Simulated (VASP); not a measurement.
# Geometry relaxation of BN (part 1 of 2)

The run: geometry relaxation of BN (4 atoms in the cell). Method and program: Kohn-Sham DFT of a periodic cell, LDA, VASP PAW LDA potentials, recommended, no spin polarisation (VASP 6.6.1).

The structure derives from an entry of the Crystallography Open Database.

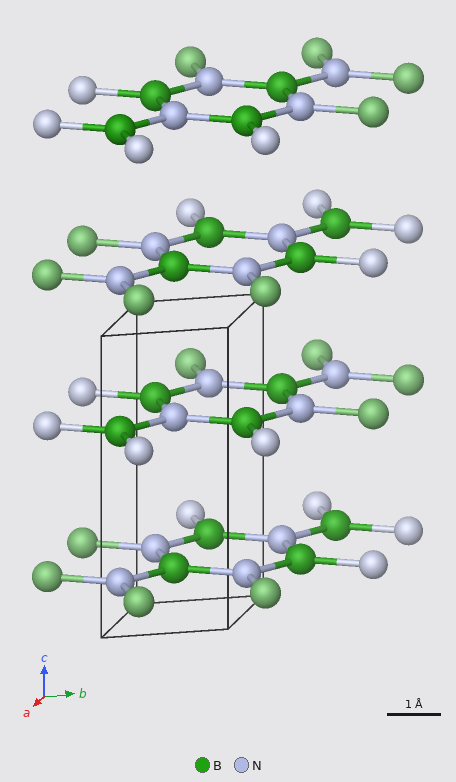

Figure 1. The structure as given in the input (ball-and-stick view of the cell of the calculation, repeated 2 × 2 × 2, seen slightly off an axis; neighbours outside the cell are drawn fainter).

### Results in brief

```tsv
quantity	value
outcome	converged
space group (tolerance 0.01 Å)	P6₃/mmc (194)
electrons treated	16
free energy	−38.5590 eV
Fermi energy	4.129 eV
gap on the k-point mesh	4.02 eV
pressure	0.01 GPa
final volume	29.81 Å³
largest force (length of the vector) at the end	under 0.001 eV/Å
final cell	a = 2.472 Å, b = 2.472 Å, c = 5.632 Å, α = 90.00°, β = 90.00°, γ = 120.00°
hardware	1 thread of Intel Xeon (Granite Rapids), 64 GiB of memory available, shared host
wall time	11 s
peak memory	0.12 GiB
```

### Remarks

The volume changed by more than 5 % on the plane waves of the start, so the result carries a basis error; a second relaxation from the end is advised.

### INCAR
```
  PREC = Accurate
  ENCUT = 350
  EDIFF = 1E-7
  ISMEAR = 0
  SIGMA = 0.02
  LREAL = False
  LASPH = True
  NELM = 60
  ALGO = Fast
  ISIF = 3
  LWAVE = False
  LCHARG = False
  GGA = CA
  IBRION = 2
  NSW = 80
  EDIFFG = -0.002
```

### KPOINTS
```
regular mesh
0
Gamma
  9 9 4
```

### POSCAR
```
BN                                      
1.0
    2.4753521339     -0.0000000000      0.0000000000
   -1.2376760670      2.1437178267     -0.0000000000
    0.0000000000     -0.0000000000      5.9322024023
  B               N             
     2     2
Direct
     0.3333333300000021    0.6666666699999979    0.2500000000000000
     0.6666666699999979    0.3333333300000021    0.7500000000000000
     0.3333333300000021    0.6666666699999979    0.7500000000000000
     0.6666666699999979    0.3333333300000021    0.2500000000000000
```

Run as:
```bash
cat potpaw_LDA.64/B/POTCAR potpaw_LDA.64/N/POTCAR > POTCAR
mpirun -np 1 vasp_std > vasp.out
```

### OSZICAR
```
N       E                     dE             d eps       ncg     rms          rms(c)
DAV:   1     0.290635113521E+02    0.29064E+02   -0.67588E+03   900   0.911E+02
DAV:   2    -0.400162254553E+02   -0.69080E+02   -0.62679E+02  1212   0.208E+02
DAV:   3    -0.423820525924E+02   -0.23658E+01   -0.23572E+01  1096   0.390E+01
DAV:   4    -0.423989051289E+02   -0.16853E-01   -0.16840E-01  1044   0.360E+00
DAV:   5    -0.423991208338E+02   -0.21570E-03   -0.21567E-03  1088   0.386E-01    0.112E+01
RMM:   6    -0.389609821337E+02    0.34381E+01   -0.71918E+00   864   0.200E+01    0.523E+00
RMM:   7    -0.386184499346E+02    0.34253E+00   -0.13900E+00   864   0.837E+00    0.314E+00
RMM:   8    -0.385363271595E+02    0.82123E-01   -0.42773E-01   864   0.542E+00    0.912E-01
RMM:   9    -0.385100963495E+02    0.26231E-01   -0.44446E-02   864   0.186E+00    0.220E-01
RMM:  10    -0.385115938078E+02   -0.14975E-02   -0.28789E-02   864   0.125E+00    0.238E-01
RMM:  11    -0.385102480504E+02    0.13458E-02   -0.26854E-03   864   0.425E-01    0.106E-01
RMM:  12    -0.385100990232E+02    0.14903E-03   -0.14145E-03   864   0.296E-01    0.848E-03
RMM:  13    -0.385101139759E+02   -0.14953E-04   -0.11654E-04   864   0.882E-02    0.165E-02
RMM:  14    -0.385101158595E+02   -0.18836E-05   -0.17476E-05   873   0.315E-02    0.171E-02
RMM:  15    -0.385101113919E+02    0.44676E-05   -0.35468E-06   864   0.151E-02    0.860E-03
RMM:  16    -0.385101101562E+02    0.12357E-05   -0.83810E-06   864   0.216E-02    0.743E-04
RMM:  17    -0.385101101751E+02   -0.18885E-07   -0.42884E-07   697   0.526E-03
   1 F= -.38510110E+02 E0= -.38510110E+02  d E =-.385101E+02
       N       E                     dE             d eps       ncg     rms          rms(c)
DAV:   1    -0.386312723069E+02   -0.12116E+00   -0.27124E+00   936   0.162E+01    0.178E+00
RMM:   2    -0.385428906587E+02    0.88382E-01   -0.17781E-01   864   0.355E+00    0.599E-01
RMM:   3    -0.385337912127E+02    0.90994E-02   -0.54298E-02   864   0.182E+00    0.213E-01
RMM:   4    -0.385319132492E+02    0.18780E-02   -0.55973E-03   864   0.661E-01    0.890E-02
RMM:   5    -0.385316526468E+02    0.26060E-03   -0.10163E-03   864   0.259E-01    0.374E-02
RMM:   6    -0.385317027630E+02   -0.50116E-04   -0.38386E-04   864   0.154E-01    0.479E-02
RMM:   7    -0.385316639433E+02    0.38820E-04   -0.16098E-04   864   0.106E-01    0.660E-03
RMM:   8    -0.385316641157E+02   -0.17242E-06   -0.10623E-05   864   0.285E-02    0.458E-03
RMM:   9    -0.385316640307E+02    0.85017E-07   -0.10457E-06   794   0.819E-03    0.252E-03
RMM:  10    -0.385316639381E+02    0.92542E-07   -0.23155E-07   617   0.360E-03
   2 F= -.38531664E+02 E0= -.38531664E+02  d E =-.215538E-01
       N       E                     dE             d eps       ncg     rms          rms(c)
DAV:   1    -0.385361181668E+02   -0.44541E-02   -0.89300E-02   968   0.291E+00    0.324E-01
RMM:   2    -0.385331580755E+02    0.29601E-02   -0.57939E-03   864   0.643E-01    0.108E-01
RMM:   3    -0.385328482742E+02    0.30980E-03   -0.17354E-03   864   0.323E-01    0.387E-02
RMM:   4    -0.385327822620E+02    0.66012E-04   -0.18712E-04   864   0.121E-01    0.161E-02
RMM:   5    -0.385327731026E+02    0.91594E-05   -0.33270E-05   864   0.467E-02    0.650E-03
RMM:   6    -0.385327744293E+02   -0.13267E-05   -0.11481E-05   864   0.266E-02    0.825E-03
RMM:   7    -0.385327733114E+02    0.11179E-05   -0.48592E-06   864   0.184E-02    0.137E-03
RMM:   8    -0.385327733508E+02   -0.39457E-07   -0.26824E-07   647   0.459E-03
   3 F= -.38532773E+02 E0= -.38532773E+02  d E =-.226632E-01
       N       E                     dE             d eps       ncg     rms          rms(c)
DAV:   1    -0.385906322496E+02   -0.57859E-01   -0.14907E+00   872   0.109E+01    0.901E-01
RMM:   2    -0.385608635269E+02    0.29769E-01   -0.36942E-02   864   0.160E+00    0.437E-01
RMM:   3    -0.385522288504E+02    0.86347E-02   -0.23214E-02   864   0.119E+00    0.139E-01
RMM:   4    -0.385516746139E+02    0.55424E-03   -0.20040E-03   864   0.387E-01    0.330E-02
RMM:   5    -0.385516551807E+02    0.19433E-04   -0.34005E-04   864   0.151E-01    0.166E-02
RMM:   6    -0.385516546025E+02    0.57819E-06   -0.40371E-05   864   0.548E-02    0.741E-03
RMM:   7    -0.385516534319E+02    0.11706E-05   -0.93535E-06   864   0.261E-02    0.213E-03
RMM:   8    -0.385516536486E+02   -0.21674E-06   -0.20880E-06   863   0.121E-02    0.215E-03
RMM:   9    -0.385516535132E+02    0.13544E-06   -0.41476E-07   682   0.502E-03    0.920E-04
RMM:  10    -0.385516535249E+02   -0.11752E-07   -0.15679E-07   589   0.310E-03
   4 F= -.38551654E+02 E0= -.38551654E+02  d E =-.188802E-01
       N       E                     dE             d eps       ncg     rms          rms(c)
DAV:   1    -0.386008984528E+02   -0.49245E-01   -0.16195E+00   872   0.114E+01    0.942E-01
RMM:   2    -0.385688752026E+02    0.32023E-01   -0.39942E-02   864   0.167E+00    0.457E-01
RMM:   3    -0.385595969136E+02    0.92783E-02   -0.24943E-02   864   0.124E+00    0.144E-01
RMM:   4    -0.385589968729E+02    0.60004E-03   -0.21344E-03   864   0.402E-01    0.344E-02
RMM:   5    -0.385589753007E+02    0.21572E-04   -0.36523E-04   864   0.157E-01    0.172E-02
RMM:   6    -0.385589746456E+02    0.65510E-06   -0.43091E-05   864   0.566E-02    0.766E-03
RMM:   7    -0.385589733842E+02    0.12614E-05   -0.98201E-06   864   0.269E-02    0.222E-03
RMM:   8    -0.385589735968E+02   -0.21256E-06   -0.22033E-06   863   0.124E-02    0.214E-03
RMM:   9    -0.385589734625E+02    0.13429E-06   -0.42965E-07   687   0.509E-03    0.939E-04
RMM:  10    -0.385589734752E+02   -0.12736E-07   -0.16474E-07   589   0.316E-03
   5 F= -.38558973E+02 E0= -.38558973E+02  d E =-.262001E-01
       N       E                     dE             d eps       ncg     rms          rms(c)
DAV:   1    -0.385593820629E+02   -0.40860E-03   -0.13692E-02  1036   0.105E+00    0.863E-02
RMM:   2    -0.385591103490E+02    0.27171E-03   -0.32761E-04   864   0.151E-01    0.421E-02
RMM:   3    -0.385590307461E+02    0.79603E-04   -0.21818E-04   864   0.116E-01    0.131E-02
RMM:   4    -0.385590259479E+02    0.47982E-05   -0.18319E-05   864   0.373E-02    0.331E-03
RMM:   5    -0.385590257451E+02    0.20278E-06   -0.33909E-06   864   0.150E-02    0.155E-03
RMM:   6    -0.385590257091E+02    0.36011E-07   -0.40803E-07   726   0.549E-03
   6 F= -.38559026E+02 E0= -.38559026E+02  d E =-.262524E-01
```

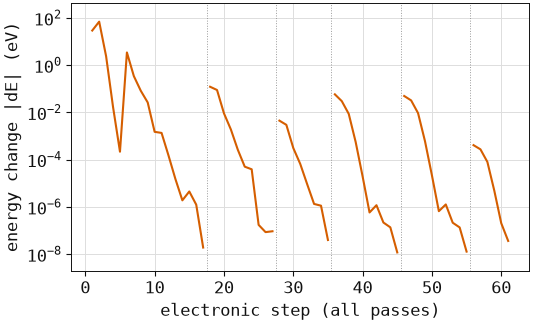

Figure 2. Convergence of the self-consistent field: energy change |dE| against the electronic step. Each stretch between dotted lines is the SCF of one geometry step of a relaxation. The 6 ionic steps take 6 to 17 electronic steps each. The density is held fixed in the first few steps, and dE rises again when its update begins.

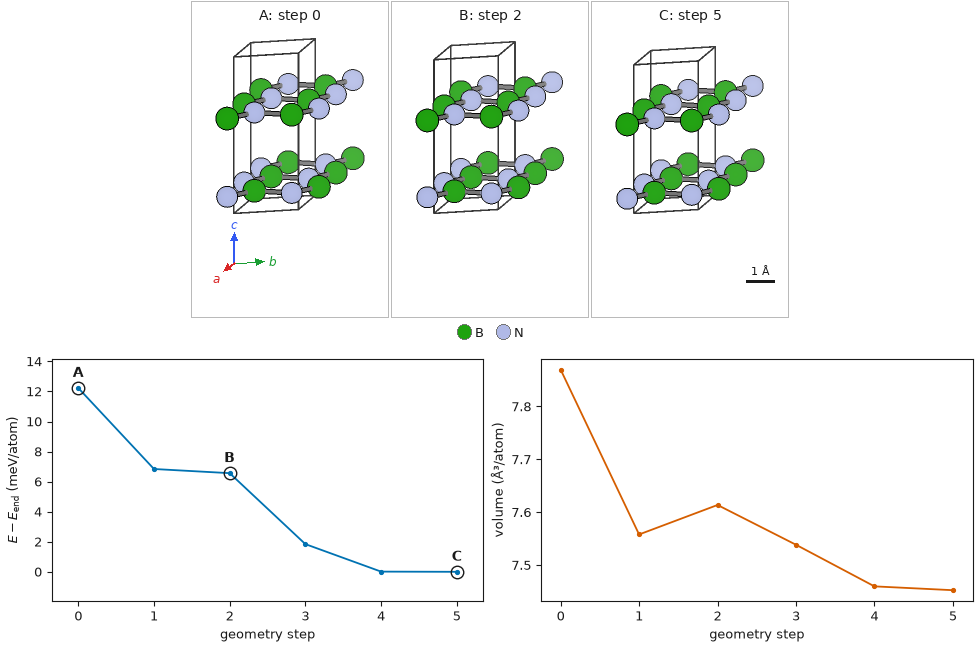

Figure 3. Frames of the relaxation (ball-and-stick view of the cell of the calculation, repeated 3 × 2 × 1, seen slightly off an axis) above the curves, on which the letters mark them (steps are counted from 0).

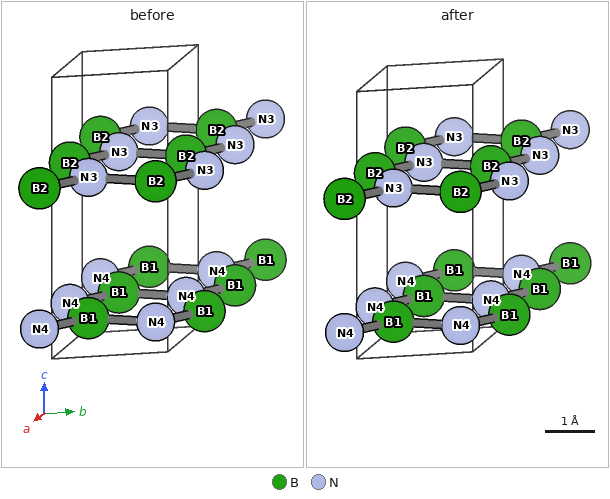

Figure 4. Before (left) and after (right) the relaxation, at one scale (ball-and-stick view of the cell of the calculation, repeated 3 × 2 × 1, seen slightly off an axis). The atoms keep their places relative to the cell (all moves are under 0.005 Å). The volume changes by −5.3 %, with a = b 2.475 → 2.472 Å (−0.1 %), c 5.932 → 5.632 Å (−5.1 %). The space group stays P6_3/mmc (No. 194). After 5 geometry steps the energy has fallen by 12.2 meV per atom. All forces vanish by symmetry, so only the cell relaxes. (Atoms are counted from 1 in the order of the input.)

### Parts of OUTCAR
```
PREC = Accurate
   ENCUT = 350
   EDIFF = 1E-7
   ISMEAR = 0
   LREAL = False
   LASPH = True
   NELM = 60
   ISIF = 3
   GGA = CA
   IBRION = 2
   NSW = 80
   EDIFFG = -0.002

 ion  position               nearest neighbor table
   1  0.333  0.667  0.250-   4 1.43   4 1.43   4 1.43
   2  0.667  0.333  0.750-   3 1.43   3 1.43   3 1.43
   3  0.333  0.667  0.750-   2 1.43   2 1.43   2 1.43
   4  0.667  0.333  0.250-   1 1.43   1 1.43   1 1.43

  LATTYP: Found a hexagonal cell.
 ALAT       =     2.4753521339
 C/A-ratio  =     2.3965084891

  Lattice vectors:

 A1 = (   2.4753521339,   0.0000000000,   0.0000000000)
 A2 = (  -1.2376760670,   2.1437178267,   0.0000000000)
 A3 = (   0.0000000000,   0.0000000000,   5.9322024023)

Analysis of symmetry for initial positions (statically):
=====================================================================
 Subroutine PRICEL returns:
 Original cell was already a primitive cell.

 Routine SETGRP: Setting up the symmetry group for a
 hexagonal supercell.

 Subroutine GETGRP returns: Found 24 space group operations
 (whereof 12 operations were pure point group operations)
 out of a pool of 24 trial point group operations.

The static configuration has the point symmetry D_3d.
 The point group associated with its full space group is D_6h.

Analysis of symmetry for dynamics (positions and initial velocities):
=====================================================================
 Subroutine PRICEL returns:
 Original cell was already a primitive cell.

 Routine SETGRP: Setting up the symmetry group for a
 hexagonal supercell.

 Subroutine GETGRP returns: Found 24 space group operations
 (whereof 12 operations were pure point group operations)
 out of a pool of 24 trial point group operations.

The dynamic configuration has the point symmetry D_3d.
 The point group associated with its full space group is D_6h.

 Subroutine INISYM returns: Found 24 space group operations
 (whereof 12 operations are pure point group operations),
 and found     1 'primitive' translations

----------------------------------------------------------------------------------------

                                     Primitive cell

  volume of cell :      31.4790

  direct lattice vectors                    reciprocal lattice vectors
     2.475352134  0.000000000  0.000000000     0.403982927  0.233239652  0.000000000
    -1.237676067  2.143717827  0.000000000     0.000000000  0.466479304  0.000000000
     0.000000000  0.000000000  5.932202402     0.000000000  0.000000000  0.168571457

  length of vectors
     2.475352134  2.475352130  5.932202402     0.466479303  0.466479304  0.168571457

  position of ions in fractional coordinates (direct lattice)
     0.333333330  0.666666670  0.250000000
     0.666666670  0.333333330  0.750000000
     0.333333330  0.666666670  0.750000000
     0.666666670  0.333333330  0.250000000

  ion indices of the primitive-cell ions
   primitive index   ion index
                 1           1
                 2           2
                 3           3
                 4           4

----------------------------------------------------------------------------------------

 KPOINTS: regular mesh

Automatic generation of k-mesh.
 Grid dimensions read from file:
 generate k-points for:    9    9    4

 Generating k-lattice:

  Cartesian coordinates                     Fractional coordinates (reciprocal lattice)
     0.044886992  0.025915517  0.000000000     0.111111111  0.000000000  0.000000000
     0.000000000  0.051831034  0.000000000     0.000000000  0.111111111  0.000000000
     0.000000000  0.000000000  0.042142864     0.000000000  0.000000000  0.250000000

  Length of vectors
     0.051831034  0.051831034  0.042142864

  Shift w.r.t. Gamma in fractional coordinates (k-lattice)
     0.000000000  0.000000000  0.000000000

 Subroutine IBZKPT returns following result:
 ===========================================

 Found     36 irreducible k-points:

 Following reciprocal coordinates:
            Coordinates               Weight
  0.000000  0.000000  0.000000      1.000000
  0.111111  0.000000  0.000000      6.000000
  0.222222  0.000000  0.000000      6.000000
  0.333333  0.000000  0.000000      6.000000
  0.444444  0.000000  0.000000      6.000000
  0.111111  0.111111  0.000000      6.000000
  0.222222  0.111111  0.000000     12.000000
  0.333333  0.111111  0.000000     12.000000
  0.444444  0.111111  0.000000      6.000000
  0.222222  0.222222  0.000000      6.000000
  0.333333  0.222222  0.000000     12.000000
  0.333333  0.333333  0.000000      2.000000
  0.000000  0.000000  0.250000      2.000000
  0.111111  0.000000  0.250000     12.000000
  0.222222  0.000000  0.250000     12.000000
  0.333333  0.000000  0.250000     12.000000
  0.444444  0.000000  0.250000     12.000000
  0.111111  0.111111  0.250000     12.000000
  0.222222  0.111111  0.250000     24.000000
  0.333333  0.111111  0.250000     24.000000
  0.444444  0.111111  0.250000     12.000000
  0.222222  0.222222  0.250000     12.000000
  0.333333  0.222222  0.250000     24.000000
  0.333333  0.333333  0.250000      4.000000
 [... further k-points ...]
   k-points           NKPTS =     36   k-points in BZ     NKDIM =     36   number of bands    NBANDS=     12
   number of dos      NEDOS =    301   number of ions     NIONS =      4
   total plane-waves  NPLWV =   9216
   dimension x,y,z NGX =    16 NGY =   16 NGZ =   36
   dimension x,y,z NGXF=    32 NGYF=   32 NGZF=   72
   ions per type =               2   2
   NGX,Y,Z   is equivalent  to a cutoff of  10.75, 10.75, 10.09 a.u.
   NGXF,Y,Z  is equivalent  to a cutoff of  21.49, 21.49, 20.18 a.u.
 SYSTEM =  unknown system
   PREC   = accura    normal or accurate (medium, high low for compatibility)
   ISTART =      0    job   : 0-new  1-cont  2-samecut
   ICHARG =      2    charge: 1-file 2-atom 10-const
   ISPIN  =      1    spin polarized calculation?
   LNONCOLLINEAR =      F non collinear calculations
   LSORBIT =      F    spin-orbit coupling
   LASPH  =      T    aspherical Exc in radial PAW
   ENCUT  =  350.0 eV  25.72 Ry    5.07 a.u.   3.78  3.78  9.05*2*pi/ulx,y,z
   NELM   =     60;   NELMIN=  2; NELMDL= -5     # of ELM steps
   EDIFF  = 0.1E-06   stopping-criterion for ELM
   LREAL  =      F    real-space projection
   EDIFFG = -.2E-02   stopping-criterion for IOM
   NSW    =     80    number of steps for IOM
   IBRION =      2    ionic relax: 0-MD 1-quasi-New 2-CG
   NFREE  =      1    steps in history (QN), initial steepest desc. (CG)
   ISIF   =      3    stress and relaxation
   ISYM   =      2    0-nonsym 1-usesym 2-fastsym
   POTIM  = 0.5000    time-step for ionic-motion
   TEBEG  =    0.0;   TEEND  =   0.0 temperature during run
   PSTRESS=    0.0 pullay stress
   NELECT =      16.0000    total number of electrons
   NUPDOWN=      -1.0000    fix difference up-down
   EMIN   =  10.00;   EMAX   =-10.00  energy-range for DOS
   EFERMI =   0.00;   METHOD = LEGACY
   ISMEAR =     0;   SIGMA  =   0.02  broadening in eV -4-tet -1-fermi 0-gaus
   EFERMI_NEDOS =   21; number of points for ismear=-14 and -15
   IALGO  =     68    algorithm
   IMIX   =      4    mixing-type and parameters
     AMIX     =   0.40;   BMIX     =  1.00
     AMIX_MAG =   1.60;   BMIX_MAG =  1.00
  volume/ion in A,a.u.               =       7.87        53.11
  Fermi-wavevector in a.u.,A,eV,Ry     =   1.306496  2.468919 23.224205  1.706931
  Thomas-Fermi vector in A             =   2.437294
   LORBIT       =      0    0 simple, 1 ext, 2 COOP (PROOUT), +10 PAW based schemes
   GGA     = CA    functional components
   LHFCALC =     F    Hartree Fock is set to
   AEXX    =    0.0000 exact exchange contribution
   IVDW    =     0    specifies the selected vdW correction
   LEPSILON=     F    determine dielectric tensor
   LRPA    =     F    only Hartree local field effects (RPA)
 conjugate gradient relaxation of ions
 non-spin polarized calculation
 RMM-DIIS sequential band-by-band and
 Gauss-broadening in eV      SIGMA  =   0.02
  energy-cutoff  :      350.00
  volume of cell :       31.48
 maximum number of plane-waves:       477
 NGX is ok and might be reduce to    16
   NGX =  7   NGY =  7   NGZ = 19

--------------------------------------- Ionic step        1  -------------------------------------------

 number of electron      16.0000000 magnetization

 Free energy of the ion-electron system (eV)
  ---------------------------------------------------
  ext. energy  EPLUGINS =         0.00000000
  ---------------------------------------------------
  free energy    TOTEN  =       -38.51011018 eV
```

(Continued in part 2 of 2.)

A closer look at the VASP input:

A setting needs another look in the VASP run above. ENCUT = 350 eV lies below the default cutoff (ENMAX) of the N potential. An incomplete basis shows most in the stress, where it acts as a false pressure (Pulay stress), and so also in a relaxed cell. The usual choice for stresses is about 1.3 times the largest ENMAX.

The run was repeated with this line in the INCAR, all else as before:

```
ENCUT = 520
```

|  | first run | second run |
| --- | --- | --- |
| relaxed volume per atom (Å³) | 7.45 | 8.52 |
| relaxed length of the first cell vector (Å) | 2.472 | 2.491 |
| relaxed length of the third cell vector (Å) | 5.632 | 6.345 |
| gap on the k mesh (eV) | 4.02 | 4.19 |

With the change the relaxed volume per atom grows by 1.07 Å³ (14 %) and the gap rises by 0.17 eV. As far as this setting goes, the second run's values are the better ones. But the second run ends far from its input cell, whose plane waves it kept, so it should be relaxed again from there. The other settings and the input cell are as before, and weren't tested.

Both runs used VASP 6.6.1, the later one in a build with local bug fixes that don't change this comparison. The second took 29 s on one core of an Intel Xeon 6975P-C, on a shared host.
